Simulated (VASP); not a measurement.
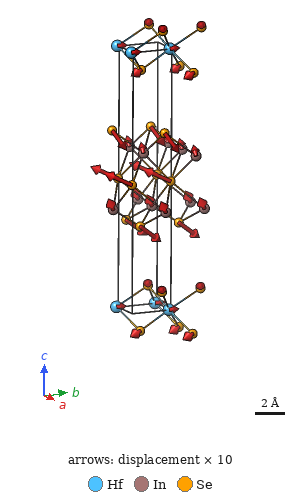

A relaxation of crystalline HfIn₂Se₅ (a generated structure, set up in P1). The starting structure is drawn; red arrows show the displacements (the part carried along by the change of the cell is left out), 10 times their true length.

The picture is a ball-and-stick view of the cell of the calculation, seen slightly off an axis.

The run lets cell and atoms move.

Computed with Kohn-Sham DFT of a periodic cell, PBE, VASP PAW PBE potentials, recommended (VASP 6.6.1).

The input:
```
SYSTEM = HfIn2Se5
PREC = Normal
ENCUT = 520
EDIFF = 1E-5
ISMEAR = 0
SIGMA = 0.15
LREAL = Auto
LASPH = .TRUE.
NELM = 80
ALGO = Fast
ISIF = 3
LWAVE = .FALSE.
LCHARG = .FALSE.
GGA = PE
IBRION = 2
NSW = 110
EDIFFG = -0.03
ISYM = 0
KPAR = 4
```

Run as
```bash
cat potpaw_PBE.64/Hf_pv/POTCAR potpaw_PBE.64/In_d/POTCAR potpaw_PBE.64/Se/POTCAR > POTCAR
mpirun -np 4 vasp_std > vasp.out
```

**Atoms of which element are displaced furthest, and by how much?**

Selenium: up to 0.23 Å, against 0.12 Å for indium.

**What did the optimiser do to the structure, and how much energy did it gain?**

A Se atom moves most relative to the cell: 0.23 Å in a general direction near [−1 −3 0]. Largest moves by element: Se 0.23 Å, In 0.12 Å, Hf 0.08 Å. Cell: a 3.915 → 3.911 Å (−0.1 %), b 3.840 → 3.949 Å (+2.8 %), c 18.469 → 18.123 Å (−1.9 %), α 91.4° → 90.7°, β 89.2° → 89.9°, γ 120.7° → 119.9°. Volume +1.6 %. Near-neighbour distances that change, for instance: In–Se 2.287 → 2.629 Å, Hf–Se 2.524 → 2.738 Å, In–Se 2.816 → 2.643 Å, In–Se 3.199 → 3.368 Å. Bond angles that change, for instance: In–Se–In 86.9° → 96.4°, Se–In–Se 86.9° → 96.4°, Se–In–Se 92.3° → 84.1°. The space group stays P1 (No. 1). The energy falls by 123 meV per atom in 28 geometry steps. The largest force component goes from 3.1 to 0.024 eV/Å. Pressure: 2.69 GPa at the start and −0.01 GPa at the end.

Limits of the set-up: layers or molecules are held without a dispersion correction, so any spacing between them is unreliable.

The PBE cell relaxation behind this (8 atoms in its input) took 8.4 min (wall time) on 4 MPI ranks of Intel Xeon 6975P-C (Granite Rapids). The host was shared with other jobs.

Checking the settings:

The output of the VASP run above holds a warning:

```
You have a (more or less) 'small supercell' and for smaller cells
it is recommended to use the reciprocal-space projection scheme!
The real-space optimization is not efficient for small cells and it
is also less accurate ...
Therefore, set LREAL=.FALSE. in the INCAR file.
```

LREAL = Auto evaluates the projectors on a real-space grid. That approximation is meant to save time in large cells, and LREAL = .FALSE. avoids its error.

The run was repeated with this line in the INCAR, and nothing else changed:

```
LREAL = .FALSE.
```

The warning no longer appears.

|  | first run | second run |
| --- | --- | --- |
| relaxed length of the first cell vector (Å) | 3.911 | 3.912 |
| relaxed length of the second cell vector (Å) | 3.949 | 3.953 |
| relaxed length of the third cell vector (Å) | 18.123 | 18.075 |

Here the values hardly move, which could only be known by checking. The table's cell vectors are those of the input file, which needn't be the axes named or drawn above.

Both runs used VASP 6.6.1, the later one in a build with local bug fixes. The second took 71 min on one core of an Intel Xeon Platinum 8259CL, on a shared host.
